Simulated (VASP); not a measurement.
Run report: Ni, workfunction calculation (part 1 of 4)

The run: workfunction calculation of Ni (slab, 14 atoms in the cell). Method and program: Kohn-Sham DFT of a periodic cell, PBEsol, VASP PAW PBE potentials, recommended, spin-polarised (VASP 6.6.1).

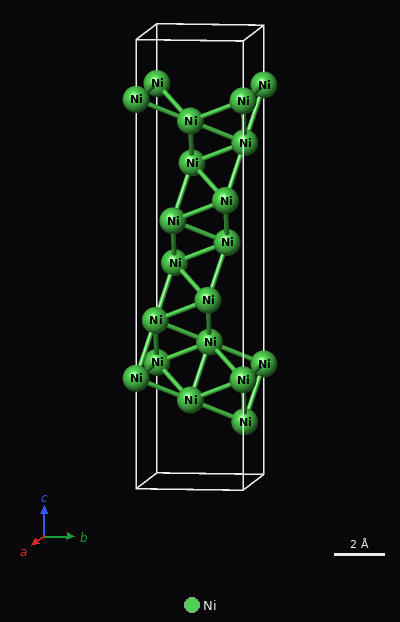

The structure (ball-and-stick view of the reduced cell, seen slightly off an axis). An atom can appear more than once, as a periodic image. Near neighbours in the periodic cell (some may lie outside the picture): Ni has 7 Ni at 2.49 Å; Ni has 10 Ni at 2.49 Å; Ni has 12 Ni at 2.49 Å.

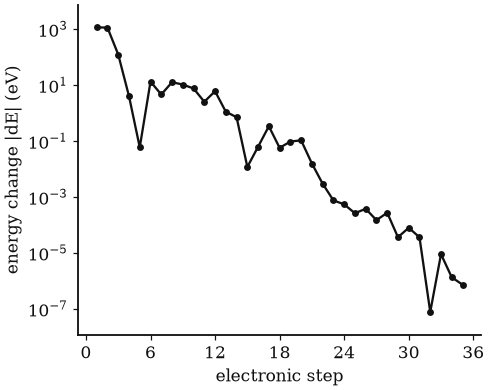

Convergence of the self-consistent field: energy change |dE| against the electronic step. It takes 35 electronic steps. The density is held fixed in the first few steps, and dE rises again when its update begins.

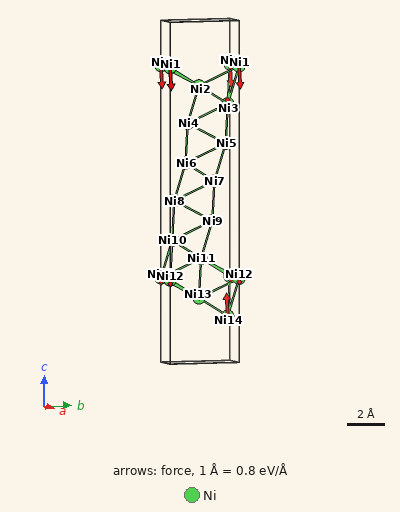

Forces on the atoms as red arrows (ball-and-stick view of the reduced cell, seen at an oblique angle; atoms are numbered from 1 in the order of the input); the smallest are left out. The largest act on Ni1, Ni14 (1.06 eV/Å); Ni3, Ni12 (0.33 eV/Å). The geometry is not a stationary point of this energy.

The input and output of the run follow.

**INCAR**
```
PREC     = Accurate       # precision mode
ENCUT    = 520            # plane-wave cutoff, eV
EDIFF    = 1E-6           # SCF threshold, eV
ISMEAR   = 1              # smearing method
SIGMA    = 0.1            # smearing width, eV
LREAL    = F              # projectors in reciprocal space
LASPH    = T              # aspherical terms in the spheres
NELM     = 120            # most SCF steps
ALGO     = Normal         # electronic algorithm
ISIF     = 2              # what is computed and relaxed
LWAVE    = F              # write WAVECAR
LCHARG   = F              # write CHGCAR
ISPIN    = 2              # spin polarisation
MAGMOM   = 0.8 0.8 0.8 0.8 0.8 0.8 0.8 0.8 0.8 0.8 0.8 0.8 0.8 0.8 # initial moments
LORBIT   = 11             # projections on sites
LMAXMIX  = 4              # l up to which the mixer works
LDIPOL   = T            
IDIPOL   = 3            
DIPOL    = 0.5 0.5 0.500
GGA      = PS             # functional
LVHAR    = T            
LVACPOTAV= T
```

**KPOINTS**
```
regular mesh
0
Gamma
  14 14 1
```

**POSCAR**
```
Ni
1.0
    4.3111019470      0.0000000000      0.0000000000
    3.5925849560      2.3830512650      0.0000000000
    0.0000000000      0.0000000000     18.7971591261
Ni
14
Direct
    0.0000000000      0.0000000000      0.1329988209
    0.7272727273      0.7272727273      0.1894605407
    0.4545454545      0.4545454545      0.2459222606
    0.1818181818      0.1818181818      0.3023839805
    0.9090909091      0.9090909091      0.3588457004
    0.6363636364      0.6363636364      0.4153074201
    0.3636363636      0.3636363636      0.4717691400
    0.0909090909      0.0909090909      0.5282308600
    0.8181818182      0.8181818182      0.5846925799
    0.5454545455      0.5454545455      0.6411542996
    0.2727272727      0.2727272727      0.6976160195
    0.0000000000      0.0000000000      0.7540777394
    0.7272727273      0.7272727273      0.8105394593
    0.4545454545      0.4545454545      0.8670011791
```

Run as:
```bash
cat potpaw_PBE.64/Ni/POTCAR > POTCAR
mpirun -np 1 vasp_std > vasp.out
```

**OSZICAR**
```
N       E                     dE             d eps       ncg     rms          rms(c)
DAV:   1     0.114874867472E+04    0.11487E+04   -0.60553E+04 20528   0.214E+03
DAV:   2     0.284156353773E+02   -0.11203E+04   -0.10739E+04 20520   0.434E+02
DAV:   3    -0.943038868162E+02   -0.12272E+03   -0.10617E+03 20580   0.179E+02
DAV:   4    -0.982850395959E+02   -0.39812E+01   -0.39195E+01 22226   0.368E+01
DAV:   5    -0.983444149047E+02   -0.59375E-01   -0.59354E-01 26898   0.347E+00    0.388E+01
DAV:   6    -0.111533430669E+03   -0.13189E+02   -0.16541E+02 22944   0.187E+02    0.616E+01
DAV:   7    -0.116108061129E+03   -0.45746E+01   -0.15279E+02 24234   0.181E+02    0.591E+01
DAV:   8    -0.103525408758E+03    0.12583E+02   -0.56162E+01 27322   0.111E+02    0.623E+01
DAV:   9    -0.931590045577E+02    0.10366E+02   -0.69147E+01 25070   0.760E+01    0.399E+01
DAV:  10    -0.856443533910E+02    0.75147E+01   -0.24313E+01 25778   0.704E+01    0.293E+01
DAV:  11    -0.881650785704E+02   -0.25207E+01   -0.20923E+01 23390   0.756E+01    0.386E+01
DAV:  12    -0.821780153349E+02    0.59871E+01   -0.13152E+01 23244   0.613E+01    0.141E+01
DAV:  13    -0.832843186057E+02   -0.11063E+01   -0.64307E+00 24030   0.388E+01    0.205E+01
DAV:  14    -0.825772985244E+02    0.70702E+00   -0.51060E+00 22120   0.335E+01    0.157E+01
DAV:  15    -0.825890852158E+02   -0.11787E-01   -0.10461E+00 24072   0.109E+01    0.136E+01
DAV:  16    -0.825267486161E+02    0.62337E-01   -0.55227E-01 22052   0.113E+01    0.136E+01
DAV:  17    -0.821912067885E+02    0.33554E+00   -0.95385E-01 32338   0.125E+01    0.740E+00
DAV:  18    -0.822480140546E+02   -0.56807E-01   -0.83983E-01 29448   0.103E+01    0.993E+00
DAV:  19    -0.821526537680E+02    0.95360E-01   -0.11751E-01 24630   0.385E+00    0.747E+00
DAV:  20    -0.820475335278E+02    0.10512E+00   -0.13120E-01 30032   0.517E+00    0.309E+00
DAV:  21    -0.820319097122E+02    0.15624E-01   -0.68586E-02 30664   0.248E+00    0.135E+00
DAV:  22    -0.820348747558E+02   -0.29650E-02   -0.21048E-02 24276   0.211E+00    0.135E+00
DAV:  23    -0.820341208943E+02    0.75386E-03   -0.86844E-03 22684   0.118E+00    0.957E-01
DAV:  24    -0.820335782082E+02    0.54269E-03   -0.27618E-03 24806   0.582E-01    0.681E-01
DAV:  25    -0.820333170725E+02    0.26114E-03   -0.11103E-03 23054   0.436E-01    0.466E-01
DAV:  26    -0.820336941930E+02   -0.37712E-03   -0.63208E-04 23304   0.276E-01    0.400E-01
DAV:  27    -0.820338418623E+02   -0.14767E-03   -0.91659E-04 22380   0.526E-01    0.336E-01
DAV:  28    -0.820341141265E+02   -0.27226E-03   -0.75910E-04 31028   0.250E-01    0.404E-01
DAV:  29    -0.820341504762E+02   -0.36350E-04   -0.21090E-04 21914   0.165E-01    0.328E-01
DAV:  30    -0.820340714415E+02    0.79035E-04   -0.27794E-04 30786   0.215E-01    0.111E-01
DAV:  31    -0.820341075953E+02   -0.36154E-04   -0.10806E-04 27244   0.103E-01    0.106E-01
DAV:  32    -0.820341075180E+02    0.77274E-07   -0.33741E-05 22222   0.739E-02    0.561E-02
DAV:  33    -0.820341165475E+02   -0.90294E-05   -0.16488E-05 24058   0.515E-02    0.271E-02
DAV:  34    -0.820341178889E+02   -0.13414E-05   -0.89965E-06 21488   0.276E-02    0.185E-02
DAV:  35    -0.820341186215E+02   -0.73257E-06   -0.30432E-06 15628   0.181E-02
   1 F= -.82034119E+02 E0= -.82035128E+02  d E =0.302849E-02  mag=     9.0105
```

**Parts of OUTCAR**
```
PREC = Accurate
   ENCUT = 520
   EDIFF = 1E-6
   ISMEAR = 1
   LREAL = F
   LASPH = T
   NELM = 120
   ISIF = 2
   ISPIN = 2
   LORBIT = 11
   GGA = PS

 ion  position               nearest neighbor table
   1  0.000  0.000  0.133-   2 2.49   3 2.49   3 2.49   2 2.49   2 2.49
   2  0.727  0.727  0.189-   1 2.49   1 2.49   1 2.49   3 2.49   3 2.49   3 2.49   4 2.49   4 2.49

   3  0.455  0.455  0.246-   1 2.49   1 2.49   2 2.49   2 2.49   4 2.49   4 2.49   4 2.49   2 2.49
                             5 2.49   5 2.49
   4  0.182  0.182  0.302-   6 2.49   6 2.49   3 2.49   5 2.49   3 2.49   5 2.49   3 2.49   5 2.49
                             2 2.49   2 2.49
   5  0.909  0.909  0.359-   7 2.49   7 2.49   6 2.49   6 2.49   6 2.49   4 2.49   4 2.49   4 2.49
                             3 2.49   3 2.49
   6  0.636  0.636  0.415-   4 2.49   4 2.49   5 2.49   5 2.49   5 2.49   7 2.49   7 2.49   7 2.49
                             8 2.49   8 2.49
   7  0.364  0.364  0.472-   5 2.49   5 2.49   6 2.49   6 2.49   6 2.49   8 2.49   8 2.49   8 2.49
                             9 2.49   9 2.49
   8  0.091  0.091  0.528-  10 2.49  10 2.49   9 2.49   9 2.49   9 2.49   7 2.49   7 2.49   7 2.49
                             6 2.49   6 2.49
   9  0.818  0.818  0.585-  11 2.49  11 2.49  10 2.49  10 2.49  10 2.49   8 2.49   8 2.49   8 2.49
                             7 2.49   7 2.49
  10  0.545  0.545  0.641-   8 2.49   8 2.49   9 2.49   9 2.49   9 2.49  11 2.49  11 2.49  11 2.49
                            12 2.49  12 2.49
  11  0.273  0.273  0.698-   9 2.49   9 2.49  10 2.49  10 2.49  12 2.49  12 2.49  12 2.49  10 2.49
                            13 2.49  13 2.49
  12  0.000  0.000  0.754-  14 2.49  14 2.49  11 2.49  13 2.49  11 2.49  13 2.49  11 2.49  13 2.49
                            10 2.49  10 2.49
  13  0.727  0.727  0.811-  14 2.49  14 2.49  14 2.49  12 2.49  12 2.49  12 2.49  11 2.49  11 2.49

  14  0.455  0.455  0.867-  13 2.49  13 2.49  12 2.49  12 2.49  13 2.49

  LATTYP: Found a base centered orthorhombic cell.
 ALAT       =     2.4890158694
 B/A-ratio  =     3.3166247907
 C/A-ratio  =     7.5520447087

  Lattice vectors:

 A1 = (  -3.5925849560,  -2.3830512650,   0.0000000000)
 A2 = (   4.3111019470,   0.0000000000,   0.0000000000)
 A3 = (   0.0000000000,   0.0000000000,  18.7971591261)

Analysis of symmetry for initial positions (statically):
=====================================================================
 Subroutine PRICEL returns:
 Original cell was already a primitive cell.

 Routine SETGRP: Setting up the symmetry group for a
 base centered orthorhombic supercell.

 Subroutine GETGRP returns: Found  4 space group operations
 (whereof  2 operations were pure point group operations)
 out of a pool of  8 trial point group operations.

The static configuration has the point symmetry C_1h.
 The point group associated with its full space group is C_2h.

Analysis of symmetry for dynamics (positions and initial velocities):
=====================================================================
 Subroutine PRICEL returns:
 Original cell was already a primitive cell.

 Routine SETGRP: Setting up the symmetry group for a
 base centered orthorhombic supercell.

 Subroutine GETGRP returns: Found  4 space group operations
 (whereof  2 operations were pure point group operations)
 out of a pool of  8 trial point group operations.

The dynamic configuration has the point symmetry C_1h.
 The point group associated with its full space group is C_2h.

Analysis of structural, dynamic, and magnetic symmetry:
=====================================================================
 Subroutine PRICEL returns:
 Original cell was already a primitive cell.

 Routine SETGRP: Setting up the symmetry group for a
 base centered orthorhombic supercell.

 Subroutine GETGRP returns: Found  4 space group operations
 (whereof  2 operations were pure point group operations)
 out of a pool of  8 trial point group operations.

The overall configuration has the point symmetry C_1h.
 The point group associated with its full space group is C_2h.

 Subroutine INISYM returns: Found  4 space group operations
 (whereof  2 operations are pure point group operations),
 and found     1 'primitive' translations

----------------------------------------------------------------------------------------

                                     Primitive cell

  volume of cell :     193.1141

  direct lattice vectors                    reciprocal lattice vectors
     4.311101947  0.000000000  0.000000000     0.231959256 -0.349691736  0.000000000
     3.592584956  2.383051265  0.000000000     0.000000000  0.419630083  0.000000000
     0.000000000  0.000000000 18.797159126     0.000000000  0.000000000  0.053199528

  length of vectors
     4.311101947  4.311101947 18.797159126     0.419630083  0.419630083  0.053199528

  position of ions in fractional coordinates (direct lattice)
     0.000000000  0.000000000  0.132998821
     0.727272727  0.727272727  0.189460541
     0.454545454  0.454545454  0.245922261
     0.181818182  0.181818182  0.302383980
     0.909090909  0.909090909  0.358845700
     0.636363636  0.636363636  0.415307420
     0.363636364  0.363636364  0.471769140
     0.090909091  0.090909091  0.528230860
     0.818181818  0.818181818  0.584692580
     0.545454546  0.545454546  0.641154300
     0.272727273  0.272727273  0.697616020
     0.000000000  0.000000000  0.754077739
     0.727272727  0.727272727  0.810539459
     0.454545454  0.454545454  0.867001179

  ion indices of the primitive-cell ions
   primitive index   ion index
                 1           1
                 2           2
                 3           3
                 4           4
                 5           5
                 6           6
                 7           7
                 8           8
                 9           9
                10          10
                11          11
                12          12
                13          13
                14          14

----------------------------------------------------------------------------------------

 KPOINTS: regular mesh

Automatic generation of k-mesh.
 Grid dimensions read from file:
 generate k-points for:   14   14    1

 Generating k-lattice:

  Cartesian coordinates                     Fractional coordinates (reciprocal lattice)
     0.016568518 -0.024977981  0.000000000     0.071428571 -0.000000000  0.000000000
     0.000000000  0.029973577  0.000000000     0.000000000  0.071428571  0.000000000
     0.000000000  0.000000000  0.053199528     0.000000000  0.000000000  1.000000000

  Length of vectors
     0.029973577  0.029973577  0.053199528

  Shift w.r.t. Gamma in fractional coordinates (k-lattice)
     0.000000000  0.000000000  0.000000000

 Subroutine IBZKPT returns following result:
 ===========================================

 Found     57 irreducible k-points:

 Following reciprocal coordinates:
            Coordinates               Weight
  0.000000  0.000000  0.000000      1.000000
  0.071429  0.000000  0.000000      4.000000
  0.142857  0.000000  0.000000      4.000000
  0.214286  0.000000  0.000000      4.000000
  0.285714  0.000000  0.000000      4.000000
  0.357143  0.000000  0.000000      4.000000
  0.428571  0.000000  0.000000      4.000000
  0.500000  0.000000  0.000000      2.000000
  0.071429  0.071429  0.000000      2.000000
  0.142857  0.071429  0.000000      4.000000
  0.214286  0.071429  0.000000      4.000000
  0.285714  0.071429  0.000000      4.000000
  0.357143  0.071429  0.000000      4.000000
  0.428571  0.071429  0.000000      4.000000
  0.500000  0.071429  0.000000      4.000000
 -0.428571  0.071429  0.000000      4.000000
 -0.357143  0.071429  0.000000      4.000000
 -0.285714  0.071429  0.000000      4.000000
 -0.214286  0.071429  0.000000      4.000000
 -0.142857  0.071429  0.000000      4.000000
 -0.071429  0.071429  0.000000      2.000000
  0.142857  0.142857  0.000000      2.000000
  0.214286  0.142857  0.000000      4.000000
  0.285714  0.142857  0.000000      4.000000
 [... further k-points ...]
   k-points           NKPTS =     57   k-points in BZ     NKDIM =     57   number of bands    NBANDS=     90
   number of dos      NEDOS =    301   number of ions     NIONS =     14
   total plane-waves  NPLWV = 143360
   dimension x,y,z NGX =    32 NGY =   32 NGZ =  140
   dimension x,y,z NGXF=    64 NGYF=   64 NGZF=  280
   ions per type =              14
   NGX,Y,Z   is equivalent  to a cutoff of  12.34, 12.34, 12.38 a.u.
   NGXF,Y,Z  is equivalent  to a cutoff of  24.68, 24.68, 24.76 a.u.
 SYSTEM =  unknown system
   PREC   = accura    normal or accurate (medium, high low for compatibility)
   ISTART =      0    job   : 0-new  1-cont  2-samecut
   ICHARG =      2    charge: 1-file 2-atom 10-const
   ISPIN  =      2    spin polarized calculation?
   LNONCOLLINEAR =      F non collinear calculations
   LSORBIT =      F    spin-orbit coupling
   LASPH  =      T    aspherical Exc in radial PAW
   ENCUT  =  520.0 eV  38.22 Ry    6.18 a.u.   8.02  8.02 34.95*2*pi/ulx,y,z
   NELM   =    120;   NELMIN=  2; NELMDL= -5     # of ELM steps
   EDIFF  = 0.1E-05   stopping-criterion for ELM
   LREAL  =      F    real-space projection
   EDIFFG = 0.1E-04   stopping-criterion for IOM
   NSW    =      0    number of steps for IOM
   IBRION =     -1    ionic relax: 0-MD 1-quasi-New 2-CG
   NFREE  =      0    steps in history (QN), initial steepest desc. (CG)
   ISIF   =      2    stress and relaxation
   ISYM   =      2    0-nonsym 1-usesym 2-fastsym
   POTIM  = 0.5000    time-step for ionic-motion
   TEBEG  =    0.0;   TEEND  =   0.0 temperature during run
   PSTRESS=    0.0 pullay stress
   NELECT =     140.0000    total number of electrons
   NUPDOWN=      -1.0000    fix difference up-down
   EMIN   =  10.00;   EMAX   =-10.00  energy-range for DOS
   EFERMI =   0.00;   METHOD = LEGACY
   ISMEAR =     1;   SIGMA  =   0.10  broadening in eV -4-tet -1-fermi 0-gaus
   EFERMI_NEDOS =   21; number of points for ismear=-14 and -15
   IALGO  =     38    algorithm
   IMIX   =      4    mixing-type and parameters
     AMIX     =   0.40;   BMIX     =  1.00
     AMIX_MAG =   1.60;   BMIX_MAG =  1.00
  volume/ion in A,a.u.               =      13.79        93.09
  Fermi-wavevector in a.u.,A,eV,Ry     =   1.470662  2.779148 29.427317  2.162847
  Thomas-Fermi vector in A             =   2.585892
   LORBIT       =     11    0 simple, 1 ext, 2 COOP (PROOUT), +10 PAW based schemes
   GGA     = PS    functional components
   LHFCALC =     F    Hartree Fock is set to
   AEXX    =    0.0000 exact exchange contribution
   IVDW    =     0    specifies the selected vdW correction
   LEPSILON=     F    determine dielectric tensor
   LRPA    =     F    only Hartree local field effects (RPA)
 spin polarized calculation
 Methfessel and Paxton  Order N= 1 SIGMA  =   0.10
  energy-cutoff  :      520.00
  volume of cell :      193.11
 maximum number of plane-waves:      5252
   NGX = 15   NGY = 15   NGZ = 69

 number of electron     140.0000014 magnetization      10.1662869

 number of electron     140.0000012 magnetization       9.0108913

 dipolmoment           0.000000      0.000000      0.000003 electrons x Angstroem

 Free energy of the ion-electron system (eV)
  ---------------------------------------------------
  ext. energy  EPLUGINS =         0.00000000
  ---------------------------------------------------
  free energy    TOTEN  =       -82.03411862 eV

  energy without entropy =      -82.03714711  energy(sigma->0) =      -82.03512812

 E-fermi :   6.3072     XC(G=0): -11.4569

 val. band max:        6.3071043602   @ k =  -0.4286   0.2857   0.0000
 cond. band min:       6.3073699998   @ k =  -0.3571   0.2857   0.0000
 fundamental gap:      0.0002656396
 Fermi energy:         6.3072445358

 spin component 1
```

(Continued in part 2 of 4.)

The VASP run behind this took 2.3 h (wall time) on one MPI rank of AMD EPYC 7R13 (Zen 3). The host was shared, so the time is rough.

A second look at the settings:

The output of the VASP run above holds a warning:

```
The minimum charge density times volume of the cell along the axis
of the dipole correction is larger 1E-1, which could mean that your
workfunction is not accurate as there is no field free region in
your cell. Please consider either increasing the size of your cell
along the dipole correction (vacuum dimension) or perhaps
increasing the precision of your calculation.
```

The vacuum is too thin. The density hasn't died away where the dipole correction puts its step in the potential, so the correction isn't reliable.

The run was repeated with 8 Å more vacuum around the slab, and nothing else changed.

The warning no longer appears.

|  | first run | second run |
| --- | --- | --- |
| energy per atom, σ → 0 (eV) | -5.8597 | -5.8589 |
| largest force on an atom, counting any that are held fixed (eV/Å) | 1.056 | 1.092 |

With the change the largest force rises by 0.036 eV/Å. As far as this setting goes, the second run's values are the better ones. The other settings are as before, and weren't tested. A separate warning, that VASP found no points to average the vacuum level over, does appear in that run's output, so the level should be checked against the potential.

Both runs used VASP 6.6.1, the later one in a build with local bug fixes that don't change this comparison. The second took 3.1 h on one core of an Intel Xeon 6975P-C, on a shared host.
